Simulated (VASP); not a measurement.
# Run report: TiSn, geometry relaxation (part 6 of 7)

Continued. System: TiSn (8 atoms in the cell). Method: Kohn-Sham DFT of a periodic cell, PBE, VASP PAW PBE potentials, recommended, no spin polarisation (VASP 6.6.1); cutoff 520 eV, 4×4×6 k-mesh, Gaussian smearing of 0.15 eV. The structure was built on a prototype by a generator; it need not be a known phase.

Geometry of the input (Å; fractional positions):
```
3.9928  -4.7620  0.0409
4.0383  4.8000  -0.1825
-0.0724  -0.0953  4.1912
Ti 0.2430  0.2456  0.0109
Ti 0.2520  0.7302  0.0151
Ti 0.7391  0.2446  0.0324
Ti 0.7641  0.7557  0.0119
Sn 0.9829  0.9937  0.5151
Sn 0.9904  0.4761  0.5124
Sn 0.5027  0.0116  0.4719
Sn 0.5170  0.5124  0.4922
```

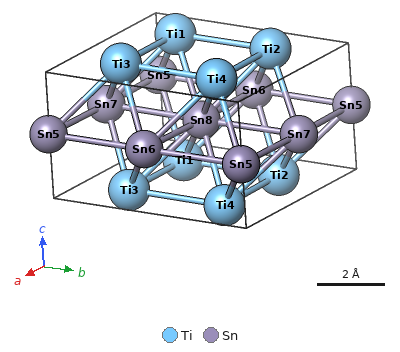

**Figure 1.** The geometry at step 6, counting from 0 (ball-and-stick view of the cell of the calculation, seen at an oblique angle; atoms are numbered from 1 in the order of the input).

Parts of OUTCAR, continued:
```
     45       7.9633      2.00000
     46       7.9706      2.00000
     47       8.3522      2.00000
     48       8.3580      2.00000
     49       8.7237      2.00000
     50       8.7242      2.00000
     51       8.8989      2.00000
     52       8.9100      2.00000
     53      10.0196      0.00659
     54      10.0340      0.00434
     55      10.2033      0.00001
     56      10.2085      0.00001
     57      10.9534      0.00000
     58      10.9544      0.00000
     59      11.1288      0.00000
     60      11.1320      0.00000
     61      11.3619      0.00000
     62      11.3710      0.00000

 k-point     4 :      -0.0000    0.2500    0.0000
  band No.  band energies     occupation
      1     -47.4090      2.00000
      2     -47.3974      2.00000
      3     -47.3929      2.00000
      4     -47.3821      2.00000
      5     -23.8080      2.00000
      6     -23.7962      2.00000
      7     -23.7909      2.00000
      8     -23.7763      2.00000
      9     -23.7100      2.00000
     10     -23.6900      2.00000
     11     -23.6893      2.00000
     12     -23.6623      2.00000
     13     -23.5805      2.00000
     14     -23.5459      2.00000
     15     -23.5229      2.00000
     16     -23.5131      2.00000
     17     -11.8018      2.00000
     18     -11.7464      2.00000
     19     -11.7246      2.00000
     20     -11.7132      2.00000
     21     -11.6393      2.00000
     22     -11.6343      2.00000
     23     -11.6268      2.00000
     24     -11.6118      2.00000
     25     -11.6099      2.00000
     26     -11.5919      2.00000
     27     -11.5810      2.00000
     28     -11.5484      2.00000
     29     -11.5392      2.00000
     30     -11.5376      2.00000
     31     -11.5262      2.00000
     32     -11.5252      2.00000
     33     -11.4885      2.00000
     34     -11.4875      2.00000
     35     -11.4581      2.00000
     36     -11.4413      2.00000
     37      -0.9015      2.00000
     38       1.1184      2.00000
     39       2.3554      2.00000
     40       3.5522      2.00000
     41       4.3998      2.00000
     42       5.5797      2.00000
     43       6.2934      2.00000
     44       7.7021      2.00000
     45       7.8128      2.00000
     46       7.8606      2.00000
     47       8.2096      2.00000
     48       8.3752      2.00000
     49       8.9123      2.00000
     50       8.9520      2.00000
     51       9.0944      2.00000
     52       9.1745      2.00000
     53       9.6496      1.55993
     54       9.9437      0.04539
     55      10.4235      0.00000
     56      10.7171      0.00000
     57      10.7604      0.00000
     58      11.0204      0.00000
     59      11.0469      0.00000
     60      11.3276      0.00000
     61      11.3650      0.00000
     62      11.9949      0.00000

 k-point     5 :       0.2500    0.2500    0.0000
  band No.  band energies     occupation
      1     -47.4065      2.00000
      2     -47.3954      2.00000
      3     -47.3953      2.00000
      4     -47.3842      2.00000
      5     -23.8058      2.00000
      6     -23.7931      2.00000
      7     -23.7930      2.00000
      8     -23.7795      2.00000
      9     -23.6836      2.00000
     10     -23.6834      2.00000
     11     -23.6757      2.00000
     12     -23.6594      2.00000
     13     -23.5918      2.00000
     14     -23.5464      2.00000
     15     -23.5458      2.00000
     16     -23.5290      2.00000
     17     -11.7742      2.00000
     18     -11.7106      2.00000
     19     -11.7100      2.00000
     20     -11.7032      2.00000
     21     -11.6325      2.00000
     22     -11.6234      2.00000
     23     -11.6166      2.00000
     24     -11.6164      2.00000
     25     -11.6035      2.00000
     26     -11.5955      2.00000
     27     -11.5954      2.00000
     28     -11.5456      2.00000
     29     -11.5446      2.00000
     30     -11.5419      2.00000
     31     -11.5417      2.00000
     32     -11.5308      2.00000
     33     -11.4908      2.00000
     34     -11.4907      2.00000
     35     -11.4867      2.00000
     36     -11.4820      2.00000
     37      -0.5525      2.00000
     38       1.1092      2.00000
     39       1.1125      2.00000
     40       3.4498      2.00000
     41       6.1465      2.00000
     42       6.1511      2.00000
     43       6.6225      2.00000
     44       6.7332      2.00000
     45       7.9580      2.00000
     46       7.9591      2.00000
     47       8.1202      2.00000
     48       8.3639      2.00000
     49       8.7651      2.00000
     50       8.9578      2.00000
     51       9.1994      2.00000
     52       9.2007      2.00000
     53       9.6212      1.70162
     54      10.2919      0.00000
     55      10.3017      0.00000
     56      10.3069      0.00000
     57      10.7674      0.00000
     58      10.7695      0.00000
     59      10.7795      0.00000
     60      11.3678      0.00000
     61      11.8974      0.00000
     62      11.9621      0.00000

 [... the levels of 18 k-points are left out ...]

 k-point    24 :       0.2500   -0.2500    0.1667
  band No.  band energies     occupation
      1     -47.4067      2.00000
      2     -47.3951      2.00000
      3     -47.3949      2.00000
      4     -47.3843      2.00000
      5     -23.8084      2.00000
      6     -23.7959      2.00000
      7     -23.7957      2.00000
      8     -23.7820      2.00000
      9     -23.6874      2.00000
     10     -23.6872      2.00000
     11     -23.6687      2.00000
     12     -23.6603      2.00000
     13     -23.5846      2.00000
     14     -23.5481      2.00000
     15     -23.5473      2.00000
     16     -23.5299      2.00000
     17     -11.7700      2.00000
     18     -11.7121      2.00000
     19     -11.7113      2.00000
     20     -11.7100      2.00000
     21     -11.6289      2.00000
     22     -11.6248      2.00000
     23     -11.6164      2.00000
     24     -11.6162      2.00000
     25     -11.6057      2.00000
     26     -11.5884      2.00000
     27     -11.5878      2.00000
     28     -11.5526      2.00000
     29     -11.5481      2.00000
     30     -11.5402      2.00000
     31     -11.5400      2.00000
     32     -11.5375      2.00000
     33     -11.4871      2.00000
     34     -11.4830      2.00000
     35     -11.4829      2.00000
     36     -11.4771      2.00000
     37      -0.5748      2.00000
     38       1.7263      2.00000
     39       1.7358      2.00000
     40       2.7080      2.00000
     41       5.5300      2.00000
     42       5.5373      2.00000
     43       6.9452      2.00000
     44       7.2361      2.00000
     45       7.3810      2.00000
     46       7.3855      2.00000
     47       8.1817      2.00000
     48       8.7774      2.00000
     49       9.1520      2.00000
     50       9.1538      2.00000
     51       9.2158      2.00000
     52       9.3796      1.99909
     53       9.6746      1.40793
     54      10.1506      0.00008
     55      10.2036      0.00001
     56      10.2089      0.00001
     57      10.5336      0.00000
     58      10.8838      0.00000
     59      10.8902      0.00000
     60      10.9084      0.00000
     61      11.4378      0.00000
     62      11.5355      0.00000

 [... further k-points ...]

------------------------ aborting loop because EDIFF is reached ----------------------------------------

  FORCE on cell =-STRESS in cart. coord.  units (eV):
  Direction    XX          YY          ZZ          XY          YZ          ZX
  --------------------------------------------------------------------------------------
  -------------------------------------------------------------------------------------
  Total       -0.0479320     -0.0796803     -0.0495092     -0.0057716      0.0523483      0.0880991
  in kB       -0.4825925     -0.8022428     -0.4984713     -0.0581103      0.5270560      0.8870051
  external PRESSURE =      -0.5944355 kB  Pullay stress =       0.0000000 kB

 VOLUME and BASIS-vectors are now :
 -----------------------------------------------------------------------------
  energy-cutoff  :      520.00
  volume of cell :      159.13
      direct lattice vectors                 reciprocal lattice vectors
     4.035389128 -4.817613531  0.216393938     0.123960277 -0.103953770 -0.004792393
     4.031023073  4.817041749 -0.221791891     0.123981512  0.104071250  0.004905008
    -0.001773330 -0.191306897  4.103848015     0.000164197  0.011105949  0.244191532

 POSITION                                       TOTAL-FORCE (eV/Angst)
 -----------------------------------------------------------------------------------
      1.99912     -0.02074      0.03274        -0.003959      0.005200      0.003118
      4.01789      2.38839     -0.07913        -0.024086      0.005750     -0.005916
      4.01488     -2.42886      0.13985         0.010738      0.004262      0.007091
      6.02752     -0.02291      0.02954         0.009696      0.010982      0.002446
      8.03920     -0.10393      2.07852         0.013622     -0.011622     -0.003601
      6.02990     -2.52097      2.19044         0.008381      0.009022     -0.006987
      6.02892      2.31249      1.96606        -0.006428     -0.018330      0.010967
      4.01472     -0.10347      2.08172        -0.007964     -0.005265     -0.007118
 -----------------------------------------------------------------------------------
    total drift:                                0.057994     -0.056342     -0.017950

  FREE ENERGIE OF THE ION-ELECTRON SYSTEM (eV)
  ---------------------------------------------------
  free  energy   TOTEN  =       -48.4714272961 eV

  energy  without entropy=      -48.4111424960  energy(sigma->0) =      -48.44128490

 reached required accuracy - stopping structural energy minimisation
```

CONTCAR:
```
TiSn
   1.00000000000000
     4.0353891282589398   -4.8176135305887851    0.2163939382285263
     4.0310230729061587    4.8170417493545576   -0.2217918910203630
    -0.0017733303444851   -0.1913068967166804    4.1038480148182268
  Ti              Sn
     4     4
Direct
     0.2498107003861211    0.2458562552226830    0.0080932228468199
     0.2501550942933746    0.7463186491902580    0.0078625799929552
     0.7495043542147679    0.2456831304385757    0.0078356657116691
     0.7494129379425056    0.7450618156260699    0.0079481721549273
     0.9973842896027358    0.9960905260614197    0.5077218449374942
     0.9990354316184042    0.4959799833076408    0.5078800600656289
     0.4975331146218661    0.9977818513630379    0.5067673882305307
     0.4984452973202365    0.4971934587903158    0.5078492460599731

  0.00000000E+00  0.00000000E+00  0.00000000E+00
  0.00000000E+00  0.00000000E+00  0.00000000E+00
  0.00000000E+00  0.00000000E+00  0.00000000E+00
  0.00000000E+00  0.00000000E+00  0.00000000E+00
  0.00000000E+00  0.00000000E+00  0.00000000E+00
  0.00000000E+00  0.00000000E+00  0.00000000E+00
  0.00000000E+00  0.00000000E+00  0.00000000E+00
  0.00000000E+00  0.00000000E+00  0.00000000E+00
```

Trajectory as extended XYZ (Å, eV, eV/Å), 17 frames, from step=0 to step=16:
```
8
Lattice="3.9928 -4.7620 0.0409 4.0383 4.8000 -0.1825 -0.0724 -0.0953 4.1912" Properties=species:S:1:pos:R:3:forces:R:3 step=0 energy=-47.96647
Ti    1.9614    0.0205    0.0109   -0.0093  -0.1592  -0.0093
Ti    3.9538    2.3034   -0.0596    0.0789   0.1340  -0.4538
Ti    3.9367   -2.3486    0.1215    0.3087  -0.1687  -1.5047
Ti    6.1018   -0.0121   -0.0566   -0.3959  -0.0472  -0.2365
Sn    7.9002    0.0403    2.0177    0.6379  -0.6594   0.0382
Sn    5.8400   -2.4801    2.1013    1.0966  -0.0709   0.3696
Sn    2.0199   -2.3832    1.9962   -1.0335   0.3736   1.3182
Sn    4.0980   -0.0494    1.9904   -0.6834   0.5979   0.4782
8
Lattice="4.0314 -4.7811 0.1130 4.0498 4.7992 -0.1467 -0.0166 -0.1120 4.1702" Properties=species:S:1:pos:R:3:forces:R:3 step=1 energy=-48.31042
Ti    1.9738    0.0077    0.0366    0.0500  -0.1343  -0.0825
Ti    3.9763    2.3044   -0.0374    0.1874   0.1956  -0.1120
Ti    3.9839   -2.3714    0.1109    0.1589  -0.0872  -0.3872
Ti    6.1213   -0.0296    0.0136   -0.2469   0.0017  -0.0311
Sn    8.0094   -0.0198    2.1157    0.2494  -0.2862  -0.1814
Sn    5.9658   -2.5116    2.1975    0.4257   0.0850  -0.1013
Sn    2.0164   -2.3828    2.0856   -0.3701   0.1008   0.6225
Sn    4.1184   -0.0390    2.0581   -0.4545   0.1247   0.2730
8
Lattice="4.0539 -4.7923 0.1550 4.0565 4.7988 -0.1259 0.0158 -0.1217 4.1580" Properties=species:S:1:pos:R:3:forces:R:3 step=2 energy=-48.36574
Ti    1.9810    0.0003    0.0515    0.0902  -0.1015  -0.1090
Ti    3.9893    2.3049   -0.0244    0.2227   0.2192   0.1278
Ti    4.0111   -2.3846    0.1049    0.0595  -0.0486   0.1488
Ti    6.1325   -0.0398    0.0544   -0.1989   0.0337   0.0531
Sn    8.0730   -0.0548    2.1728    0.0504  -0.1132  -0.2702
Sn    1.9853    2.2623    2.0987    0.1290   0.1715  -0.3258
Sn    2.0146   -2.3826    2.1371   -0.0351  -0.0619   0.2262
Sn    4.1302   -0.0329    2.0972   -0.3179  -0.0993   0.1490
8
Lattice="4.0204 -4.7669 0.1588 4.0190 4.7692 -0.1543 0.0034 -0.1367 4.0990" Properties=species:S:1:pos:R:3:forces:R:3 step=3 energy=-48.40895
Ti    1.9683   -0.0075    0.0390    0.0992  -0.0631  -0.0563
Ti    3.9658    2.3023   -0.0415    0.1985   0.2109   0.0999
Ti    3.9826   -2.3770    0.0966    0.0256  -0.0365   0.1909
Ti    6.0650   -0.0415    0.0366   -0.1777   0.0579   0.0329
Sn    8.0038   -0.0780    2.1040   -0.0401  -0.0067  -0.1653
Sn    1.9761    2.2488    2.0397   -0.0150   0.1772  -0.2432
Sn    1.9817   -2.3782    2.1320    0.0968  -0.1848   0.0759
Sn    4.0655   -0.0433    2.0668   -0.1873  -0.1549   0.0652
8
Lattice="4.0234 -4.7692 0.1585 4.0224 4.7719 -0.1517 0.0045 -0.1354 4.1043" Properties=species:S:1:pos:R:3:forces:R:3 step=4 energy=-48.40960
Ti    1.9695   -0.0068    0.0402    0.1006  -0.0708  -0.0614
Ti    3.9680    2.3026   -0.0400    0.2003   0.2107   0.1074
Ti    3.9852   -2.3777    0.0973    0.0441  -0.0339   0.1877
Ti    6.0712   -0.0413    0.0382   -0.1886   0.0493   0.0328
Sn    8.0100   -0.0759    2.1102   -0.0305  -0.0182  -0.1824
Sn    1.9770    2.2501    2.0451   -0.0025   0.1767  -0.2488
Sn    1.9847   -2.3786    2.1325    0.0807  -0.1665   0.0898
Sn    4.0714   -0.0424    2.0696   -0.2042  -0.1473   0.0748
8
Lattice="4.0374 -4.7961 0.1647 4.0323 4.7944 -0.1840 -0.0087 -0.1528 4.0978" Properties=species:S:1:pos:R:3:forces:R:3 step=5 energy=-48.44217
Ti    1.9830   -0.0153    0.0275    0.0639  -0.0107   0.0143
Ti    3.9957    2.3301   -0.0549    0.0850   0.1289  -0.0214
Ti    4.0032   -2.3961    0.1019    0.0264  -0.0661   0.0710
Ti    6.0719   -0.0416    0.0210   -0.1460   0.0657  -0.0017
Sn    8.0295   -0.0960    2.0641   -0.0262   0.0781  -0.0169
Sn    1.9830    2.2660    2.0053   -0.0281   0.1204  -0.0671
Sn    1.9839   -2.4095    2.1486    0.1076  -0.2267   0.0007
Sn    4.0543   -0.0614    2.0632   -0.0826  -0.0896   0.0211
8
Lattice="4.0452 -4.8110 0.1682 4.0377 4.8070 -0.2019 -0.0160 -0.1625 4.0942" Properties=species:S:1:pos:R:3:forces:R:3 step=6 energy=-48.44773
Ti    1.9906   -0.0200    0.0204    0.0433   0.0213   0.0715
Ti    4.0112    2.3454   -0.0632    0.0212   0.0935  -0.1026
Ti    4.0132   -2.4064    0.1044    0.0174  -0.0781   0.0093
Ti    6.0722   -0.0417    0.0114   -0.1209   0.0612  -0.0058
Sn    8.0403   -0.1072    2.0384   -0.0213   0.1320   0.0718
Sn    1.9865    2.2749    1.9831   -0.0468   0.0970   0.0337
Sn    1.9835   -2.4267    2.1575    0.1320  -0.2604  -0.0572
Sn    4.0447   -0.0720    2.0597   -0.0249  -0.0665  -0.0206
8
Lattice="4.0491 -4.8218 0.1983 4.0397 4.8175 -0.1964 0.0021 -0.1732 4.0986" Properties=species:S:1:pos:R:3:forces:R:3 step=7 energy=-48.46047
Ti    1.9968   -0.0209    0.0318    0.0216  -0.0034   0.0189
Ti    4.0197    2.3607   -0.0555    0.0185   0.0868  -0.0562
Ti    4.0192   -2.4175    0.1310    0.0146  -0.0584  -0.0133
Ti    6.0650   -0.0375    0.0385   -0.0656   0.0526  -0.0138
Sn    8.0547   -0.1069    2.0758    0.0133   0.0655   0.0677
Sn    1.9960    2.2841    1.9844   -0.0142   0.0666   0.0366
Sn    2.0021   -2.4551    2.1758    0.0481  -0.1794  -0.0345
Sn    4.0492   -0.0836    2.0813   -0.0362  -0.0302  -0.0054
8
Lattice="4.0516 -4.8288 0.2178 4.0409 4.8244 -0.1928 0.0138 -0.1801 4.1015" Properties=species:S:1:pos:R:3:forces:R:3 step=8 energy=-48.46189
Ti    2.0009   -0.0215    0.0392    0.0048  -0.0026  -0.0079
Ti    4.0252    2.3707   -0.0505    0.0046   0.0668  -0.0407
Ti    4.0231   -2.4248    0.1483    0.0233  -0.0432  -0.0273
Ti    6.0603   -0.0348    0.0561   -0.0281   0.0299  -0.0241
Sn    8.0640   -0.1068    2.1000    0.0350   0.0356   0.0639
Sn    2.0022    2.2902    1.9853    0.0132   0.0416   0.0542
Sn    2.0142   -2.4736    2.1877   -0.0067  -0.1164  -0.0210
Sn    4.0521   -0.0912    2.0953   -0.0461  -0.0117   0.0030
8
Lattice="4.0340 -4.8184 0.2294 4.0273 4.8170 -0.2090 0.0114 -0.1919 4.0934" Properties=species:S:1:pos:R:3:forces:R:3 step=9 energy=-48.46756
Ti    1.9975   -0.0216    0.0397   -0.0109   0.0053  -0.0192
Ti    4.0160    2.3807   -0.0657   -0.0231   0.0373   0.0172
Ti    4.0101   -2.4264    0.1536    0.0162  -0.0110  -0.0191
Ti    6.0249   -0.0269    0.0514    0.0148   0.0157  -0.0157
Sn    8.0332   -0.1025    2.0947    0.0698  -0.0468   0.0346
Sn    6.0285   -2.5272    2.2026    0.0531   0.0228   0.0238
Sn    6.0375    2.3202    1.9801   -0.0807  -0.0212  -0.0082
Sn    4.0259   -0.1017    2.0904   -0.0394  -0.0021  -0.0134
8
Lattice="4.0353 -4.8192 0.2286 4.0282 4.8175 -0.2079 0.0115 -0.1911 4.0940" Properties=species:S:1:pos:R:3:forces:R:3 step=10 energy=-48.46752
Ti    1.9977   -0.0216    0.0396   -0.0055   0.0057  -0.0066
Ti    4.0167    2.3800   -0.0646   -0.0161   0.0414   0.0026
Ti    4.0110   -2.4263    0.1532    0.0220  -0.0171  -0.0170
Ti    6.0275   -0.0275    0.0518    0.0112   0.0154  -0.0267
Sn    8.0354   -0.1028    2.0951    0.0656  -0.0362   0.0390
Sn    6.0303   -2.5280    2.2026    0.0480   0.0276   0.0256
Sn    6.0388    2.3224    1.9811   -0.0789  -0.0293  -0.0047
Sn    4.0278   -0.1009    2.0908   -0.0462  -0.0074  -0.0123
8
Lattice="4.0353 -4.8201 0.2155 4.0324 4.8205 -0.2267 -0.0047 -0.1932 4.1025" Properties=species:S:1:pos:R:3:forces:R:3 step=11 energy=-48.47031
Ti    1.9995   -0.0210    0.0319   -0.0089   0.0090  -0.0157
Ti    4.0203    2.3882   -0.0834   -0.0255   0.0206   0.0237
Ti    4.0142   -2.4295    0.1381    0.0120   0.0017   0.0094
Ti    6.0277   -0.0235    0.0261    0.0223   0.0157  -0.0012
Sn    8.0357   -0.1019    2.0709    0.0448  -0.0340   0.0036
Sn    6.0271   -2.5238    2.1860    0.0260   0.0116  -0.0020
Sn    6.0319    2.3156    1.9598   -0.0450  -0.0132   0.0005
Sn    4.0162   -0.1032    2.0789   -0.0257  -0.0113  -0.0184
8
Lattice="4.0353 -4.8199 0.2175 4.0318 4.8200 -0.2239 -0.0023 -0.1929 4.1013" Properties=species:S:1:pos:R:3:forces:R:3 step=12 energy=-48.47050
Ti    1.9993   -0.0211    0.0331   -0.0031   0.0062  -0.0067
Ti    4.0198    2.3870   -0.0806   -0.0259   0.0316   0.0071
Ti    4.0138   -2.4290    0.1403    0.0163  -0.0052  -0.0049
Ti    6.0276   -0.0241    0.0299    0.0170   0.0163  -0.0153
Sn    8.0356   -0.1020    2.0746    0.0513  -0.0366   0.0157
Sn    6.0276   -2.5244    2.1885    0.0307   0.0150   0.0082
Sn    6.0329    2.3166    1.9630   -0.0530  -0.0181   0.0086
Sn    4.0179   -0.1029    2.0807   -0.0333  -0.0093  -0.0128
```

(Continued in part 7 of 7.)

Run time: the PBE cell relaxation behind this (8 atoms in its input) took 25 min on 4 MPI ranks of Intel Xeon Platinum 8559C (Emerald Rapids). Launch command: `mpirun -np 4 vasp_std > vasp.out`. The host was shared, so the time is rough.

A closer look at the VASP input:

The output of the VASP run above holds a warning:

```
You have a (more or less) 'small supercell' and for smaller cells
it is recommended to use the reciprocal-space projection scheme!
The real-space optimization is not efficient for small cells and it
is also less accurate ...
Therefore, set LREAL=.FALSE. in the INCAR file.
```

LREAL = Auto evaluates the projectors on a real-space grid. That approximation is meant to save time in large cells, and LREAL = .FALSE. avoids its error.

So the calculation was run again with this line in the INCAR, and nothing else changed:

```
LREAL = .FALSE.
```

The warning no longer appears.

|  | first run | second run |
| --- | --- | --- |
| energy per atom, σ → 0 (eV) | -6.0552 | -6.0541 |
| relaxed volume per atom (Å³) | 19.89 | 19.89 |

Here the values hardly move, which could only be known by checking.

Both runs used VASP 6.6.1, the later one in a build with local bug fixes. The second took 83 min on one core of an Intel Xeon 6975P-C, on a shared host.
